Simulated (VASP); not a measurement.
**Geometry relaxation of HfTeSe$_{5}$ (part 1 of 2)**

- system: HfTeSe$_{5}$ (7 atoms in the cell)
- method: Kohn-Sham DFT of a periodic cell, PBE, VASP PAW PBE potentials, recommended, no spin polarisation (VASP 6.6.1)

The structure was built on a prototype by a generator; it need not be a known phase.

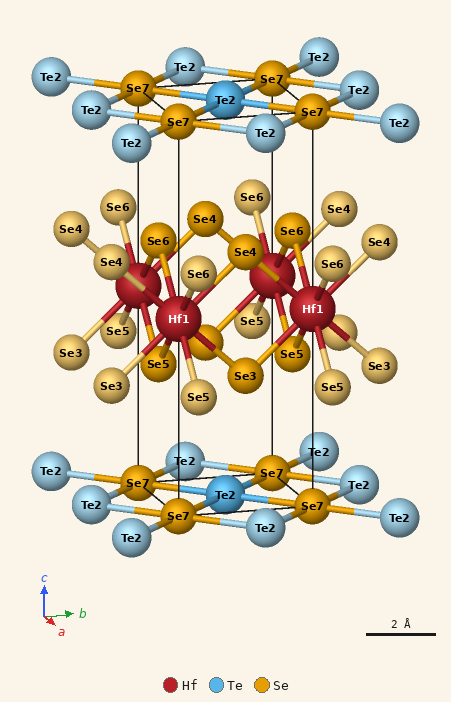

Fig. 1: The starting structure (ball-and-stick view of the cell of the calculation, seen slightly off an axis; neighbours outside the cell are drawn fainter; atoms are numbered from 1 in the order of the input). An atom can appear more than once, as a periodic image.

## INCAR
```
SYSTEM = HfTeSe5
PREC = Accurate ; ENCUT = 520
EDIFF = 1E-7 ; ISMEAR = 0
SIGMA = 0.1 ; LREAL = .False.
LASPH = .True. ; NELM = 120
ALGO = Normal ; ISIF = 3
LWAVE = .False. ; LCHARG = .False.
GGA = PE ; IBRION = 2
NSW = 60 ; EDIFFG = -0.005
POTIM = 0.3 ; KPAR = 4
```

## KPOINTS
```
regular mesh
0
Gamma
  8 8 4
  0 0 0
```

## POSCAR
```
HfTeSe5                                 
1.0
    4.0919074426      0.0000000000      0.0000000000
    0.0000000000      4.0919074426      0.0000000000
    0.0000000000      0.0000000000     11.9141774866
  Hf              Te              Se            
     1     1     5
Direct
     0.0000000000000000    0.0000000000000000    0.5000000000000000
     0.5000000000000000    0.5000000000000000    0.0000000000000000
     0.0000000000000000    0.5000000000000000    0.3434022176519277
     0.0000000000000000    0.5000000000000000    0.6565977823480722
     0.5000000000000000    0.0000000000000000    0.3434022176519277
     0.5000000000000000    0.0000000000000000    0.6565977823480722
     0.0000000000000000    0.0000000000000000    0.0000000000000000
```

Run on 4 threads of Intel Xeon (Sapphire Rapids), 64 GiB of memory available, shared host.

Run as:
```bash
cat potpaw_PBE.64/Hf_pv/POTCAR potpaw_PBE.64/Te/POTCAR potpaw_PBE.64/Se/POTCAR > POTCAR
mpirun -np 4 vasp_std > vasp.out
```

## OSZICAR
```
N       E                     dE             d eps       ncg     rms          rms(c)
DAV:   1     0.263135117704E+03    0.26314E+03   -0.20080E+04  2470   0.145E+03
DAV:   2    -0.939194812548E+01   -0.27253E+03   -0.26592E+03  3079   0.267E+02
DAV:   3    -0.330711450608E+02   -0.23679E+02   -0.22790E+02  3086   0.712E+01
DAV:   4    -0.339100384117E+02   -0.83889E+00   -0.81768E+00  3164   0.130E+01
DAV:   5    -0.339361882693E+02   -0.26150E-01   -0.26039E-01  3228   0.210E+00    0.419E+01
DAV:   6    -0.328697782055E+02    0.10664E+01   -0.48347E+00  2765   0.724E+00    0.302E+01
DAV:   7    -0.331315903199E+02   -0.26181E+00   -0.12248E+00  2639   0.571E+00    0.446E+00
DAV:   8    -0.328910209725E+02    0.24057E+00   -0.14153E+00  2671   0.316E+00    0.215E+00
DAV:   9    -0.327758966802E+02    0.11512E+00   -0.13035E-01  2798   0.165E+00    0.918E-01
DAV:  10    -0.327735124981E+02    0.23842E-02   -0.32580E-02  2996   0.725E-01    0.422E-01
DAV:  11    -0.327731709259E+02    0.34157E-03   -0.66760E-03  3073   0.338E-01    0.186E-01
DAV:  12    -0.327731306376E+02    0.40288E-04   -0.10726E-03  3127   0.124E-01    0.622E-02
DAV:  13    -0.327730344238E+02    0.96214E-04   -0.26281E-04  3024   0.676E-02    0.559E-02
DAV:  14    -0.327730396550E+02   -0.52312E-05   -0.66050E-05  3307   0.324E-02    0.186E-02
DAV:  15    -0.327730394705E+02    0.18452E-06   -0.17945E-05  2949   0.157E-02    0.585E-03
DAV:  16    -0.327730390779E+02    0.39261E-06   -0.18065E-06  3035   0.587E-03    0.572E-03
DAV:  17    -0.327730391292E+02   -0.51287E-07   -0.79551E-07  2781   0.359E-03
   1 F= -.32773039E+02 E0= -.32761872E+02  d E =-.327730E+02
       N       E                     dE             d eps       ncg     rms          rms(c)
DAV:   1    -0.327730730620E+02   -0.33984E-04   -0.88137E-04  2484   0.154E-01    0.639E-02
DAV:   2    -0.327730593036E+02    0.13758E-04   -0.45127E-05  2544   0.348E-02    0.177E-02
DAV:   3    -0.327730542597E+02    0.50440E-05   -0.83016E-06  2639   0.138E-02    0.764E-03
DAV:   4    -0.327730537044E+02    0.55529E-06   -0.23445E-06  2829   0.737E-03    0.577E-03
DAV:   5    -0.327730538897E+02   -0.18531E-06   -0.15372E-07  1579   0.195E-03    0.208E-03
DAV:   6    -0.327730539167E+02   -0.27065E-07   -0.48194E-08  1433   0.125E-03
   2 F= -.32773054E+02 E0= -.32761904E+02  d E =-.147876E-04
```

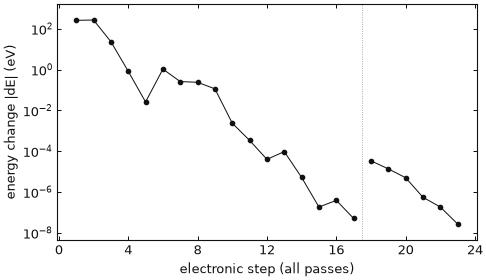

Fig. 2: Convergence of the self-consistent field: energy change |dE| against the electronic step. Each stretch between dotted lines is the SCF of one geometry step of a relaxation. The 2 ionic steps take 6 to 17 electronic steps each. The density is held fixed in the first few steps, and dE rises again when its update begins.

## Parts of OUTCAR
```
SYSTEM = HfTeSe5
   PREC = Accurate
   ENCUT = 520
   EDIFF = 1E-7
   ISMEAR = 0
   LREAL = .False.
   LASPH = .True.
   NELM = 120
   ISIF = 3
   GGA = PE
   IBRION = 2
   NSW = 60
   EDIFFG = -0.005
   POTIM = 0.3

 ion  position               nearest neighbor table
   1  0.000  0.000  0.500-   3 2.77   4 2.77   5 2.77   6 2.77   3 2.77   4 2.77   5 2.77   6 2.77

   2  0.500  0.500  0.000-   7 2.89   7 2.89   7 2.89   7 2.89
   3  0.000  0.500  0.343-   1 2.77   1 2.77
   4  0.000  0.500  0.657-   1 2.77   1 2.77
   5  0.500  0.000  0.343-   1 2.77   1 2.77
   6  0.500  0.000  0.657-   1 2.77   1 2.77
   7  0.000  0.000  0.000-   2 2.89   2 2.89   2 2.89   2 2.89

  LATTYP: Found a simple tetragonal cell.
 ALAT       =     4.0919074426
 C/A-ratio  =     2.9116439347

  Lattice vectors:

 A1 = (   4.0919074426,   0.0000000000,   0.0000000000)
 A2 = (   0.0000000000,   4.0919074426,   0.0000000000)
 A3 = (   0.0000000000,   0.0000000000,  11.9141774866)

Analysis of symmetry for initial positions (statically):
=====================================================================
 Subroutine PRICEL returns:
 Original cell was already a primitive cell.

 Routine SETGRP: Setting up the symmetry group for a
 simple tetragonal supercell.

 Subroutine GETGRP returns: Found 16 space group operations
 (whereof 16 operations were pure point group operations)
 out of a pool of 16 trial point group operations.

The static configuration has the point symmetry D_4h.

Analysis of symmetry for dynamics (positions and initial velocities):
=====================================================================
 Subroutine PRICEL returns:
 Original cell was already a primitive cell.

 Routine SETGRP: Setting up the symmetry group for a
 simple tetragonal supercell.

 Subroutine GETGRP returns: Found 16 space group operations
 (whereof 16 operations were pure point group operations)
 out of a pool of 16 trial point group operations.

The dynamic configuration has the point symmetry D_4h.

 Subroutine INISYM returns: Found 16 space group operations
 (whereof 16 operations are pure point group operations),
 and found     1 'primitive' translations

----------------------------------------------------------------------------------------

                                     Primitive cell

  volume of cell :     199.4875

  direct lattice vectors                    reciprocal lattice vectors
     4.091907443  0.000000000  0.000000000     0.244384804  0.000000000  0.000000000
     0.000000000  4.091907443  0.000000000     0.000000000  0.244384804  0.000000000
     0.000000000  0.000000000 11.914177487     0.000000000  0.000000000  0.083933616

  length of vectors
     4.091907443  4.091907443 11.914177487     0.244384804  0.244384804  0.083933616

  position of ions in fractional coordinates (direct lattice)
     0.000000000  0.000000000  0.500000000
     0.500000000  0.500000000  0.000000000
     0.000000000  0.500000000  0.343402218
     0.000000000  0.500000000  0.656597782
     0.500000000  0.000000000  0.343402218
     0.500000000  0.000000000  0.656597782
     0.000000000  0.000000000  0.000000000

  ion indices of the primitive-cell ions
   primitive index   ion index
                 1           1
                 2           2
                 3           3
                 4           4
                 5           5
                 6           6
                 7           7

----------------------------------------------------------------------------------------

 KPOINTS: regular mesh

Automatic generation of k-mesh.
 Grid dimensions read from file:
 generate k-points for:    8    8    4

 Generating k-lattice:

  Cartesian coordinates                     Fractional coordinates (reciprocal lattice)
     0.030548101  0.000000000  0.000000000     0.125000000  0.000000000  0.000000000
     0.000000000  0.030548101  0.000000000     0.000000000  0.125000000  0.000000000
     0.000000000  0.000000000  0.020983404     0.000000000  0.000000000  0.250000000

  Length of vectors
     0.030548101  0.030548101  0.020983404

  Shift w.r.t. Gamma in fractional coordinates (k-lattice)
     0.000000000  0.000000000  0.000000000

 Subroutine IBZKPT returns following result:
 ===========================================

 Found     45 irreducible k-points:

 Following reciprocal coordinates:
            Coordinates               Weight
  0.000000  0.000000  0.000000      1.000000
  0.125000  0.000000  0.000000      4.000000
  0.250000  0.000000  0.000000      4.000000
  0.375000  0.000000  0.000000      4.000000
  0.500000  0.000000  0.000000      2.000000
  0.125000  0.125000  0.000000      4.000000
  0.250000  0.125000  0.000000      8.000000
  0.375000  0.125000  0.000000      8.000000
  0.500000  0.125000  0.000000      4.000000
  0.250000  0.250000  0.000000      4.000000
  0.375000  0.250000  0.000000      8.000000
  0.500000  0.250000  0.000000      4.000000
  0.375000  0.375000  0.000000      4.000000
  0.500000  0.375000  0.000000      4.000000
  0.500000  0.500000  0.000000      1.000000
  0.000000  0.000000  0.250000      2.000000
  0.125000  0.000000  0.250000      8.000000
  0.250000  0.000000  0.250000      8.000000
  0.375000  0.000000  0.250000      8.000000
  0.500000  0.000000  0.250000      4.000000
  0.125000  0.125000  0.250000      8.000000
  0.250000  0.125000  0.250000     16.000000
  0.375000  0.125000  0.250000     16.000000
  0.500000  0.125000  0.250000      8.000000
 [... further k-points ...]
   k-points           NKPTS =     45   k-points in BZ     NKDIM =     45   number of bands    NBANDS=     27
   number of dos      NEDOS =    301   number of ions     NIONS =      7
   total plane-waves  NPLWV =  81000
   dimension x,y,z NGX =    30 NGY =   30 NGZ =   90
   dimension x,y,z NGXF=    60 NGYF=   60 NGZF=  180
   ions per type =               1   1   5
   NGX,Y,Z   is equivalent  to a cutoff of  12.19, 12.19, 12.56 a.u.
   NGXF,Y,Z  is equivalent  to a cutoff of  24.38, 24.38, 25.12 a.u.
 SYSTEM =  HfTeSe5
   PREC   = accura    normal or accurate (medium, high low for compatibility)
   ISTART =      0    job   : 0-new  1-cont  2-samecut
   ICHARG =      2    charge: 1-file 2-atom 10-const
   ISPIN  =      1    spin polarized calculation?
   LNONCOLLINEAR =      F non collinear calculations
   LSORBIT =      F    spin-orbit coupling
   LASPH  =      T    aspherical Exc in radial PAW
   ENCUT  =  520.0 eV  38.22 Ry    6.18 a.u.   7.61  7.61 22.15*2*pi/ulx,y,z
   NELM   =    120;   NELMIN=  2; NELMDL= -5     # of ELM steps
   EDIFF  = 0.1E-06   stopping-criterion for ELM
   LREAL  =      F    real-space projection
   EDIFFG = -.5E-02   stopping-criterion for IOM
   NSW    =     60    number of steps for IOM
   IBRION =      2    ionic relax: 0-MD 1-quasi-New 2-CG
   NFREE  =      1    steps in history (QN), initial steepest desc. (CG)
   ISIF   =      3    stress and relaxation
   ISYM   =      2    0-nonsym 1-usesym 2-fastsym
   POTIM  = 0.3000    time-step for ionic-motion
   TEBEG  =    0.0;   TEEND  =   0.0 temperature during run
   PSTRESS=    0.0 pullay stress
   NELECT =      46.0000    total number of electrons
   NUPDOWN=      -1.0000    fix difference up-down
   EMIN   =  10.00;   EMAX   =-10.00  energy-range for DOS
   EFERMI =   0.00;   METHOD = LEGACY
   ISMEAR =     0;   SIGMA  =   0.10  broadening in eV -4-tet -1-fermi 0-gaus
   EFERMI_NEDOS =   21; number of points for ismear=-14 and -15
   IALGO  =     38    algorithm
   IMIX   =      4    mixing-type and parameters
     AMIX     =   0.40;   BMIX     =  1.00
     AMIX_MAG =   1.60;   BMIX_MAG =  1.00
  volume/ion in A,a.u.               =      28.50       192.32
  Fermi-wavevector in a.u.,A,eV,Ry     =   1.003896  1.897089 13.712059  1.007808
  Thomas-Fermi vector in A             =   2.136478
   LORBIT       =      0    0 simple, 1 ext, 2 COOP (PROOUT), +10 PAW based schemes
   GGA     = PE    functional components
   LHFCALC =     F    Hartree Fock is set to
   AEXX    =    0.0000 exact exchange contribution
   IVDW    =     0    specifies the selected vdW correction
   LEPSILON=     F    determine dielectric tensor
   LRPA    =     F    only Hartree local field effects (RPA)
 conjugate gradient relaxation of ions
 non-spin polarized calculation
 Gauss-broadening in eV      SIGMA  =   0.10
  energy-cutoff  :      520.00
  volume of cell :      199.49
 maximum number of plane-waves:      5416
   NGX = 15   NGY = 15   NGZ = 45

--------------------------------------- Ionic step        1  -------------------------------------------

 number of electron      46.0000008 magnetization

 Free energy of the ion-electron system (eV)
  ---------------------------------------------------
  ext. energy  EPLUGINS =         0.00000000
  ---------------------------------------------------
  free energy    TOTEN  =       -32.77303913 eV

  energy without entropy =      -32.75070464  energy(sigma->0) =      -32.76187189

------------------------ aborting loop because EDIFF is reached ----------------------------------------
```

(Continued in part 2 of 2.)

Time and hardware: the PBE cell relaxation behind this (7 atoms in its input) took 75 s of wall time on 4 MPI ranks of Intel Xeon Platinum 8488C (Sapphire Rapids). The machine was shared with other jobs, which can slow a run.

A second look at the settings:

There is a warning in the output of the VASP run above:

```
Your highest band is occupied at some k-points! Unless you are
performing a calculation for an insulator or semiconductor, without
unoccupied bands, you have included TOO FEW BANDS!! Please increase
the parameter NBANDS in file INCAR to ensure that the highest band
is unoccupied at all k-points. It is always recommended to include
a few unoccupied bands to accelerate the convergence of
molecular-dynamics runs (even for insulators or semiconductors),
since the presence of unoccupied bands improves wavefunction
prediction and helps to suppress 'band-crossings'.
```

With 27 bands the highest one wasn't always empty. A run without an empty band can't tell whether further states should be occupied, and if they should, its results are off.

So the calculation was run again with this line in the INCAR, and nothing else changed:

```
NBANDS = 38
```

The warning no longer appears.

|  | first run | second run |
| --- | --- | --- |
| energy per atom, σ → 0 (eV) | -4.6803 | -4.6803 |

Here the values hardly move, which could only be known by checking.

Both runs used VASP 6.6.1, the later one in a build with local bug fixes. The second took 220 s on one core of an Intel Xeon 6975P-C, on a shared host.
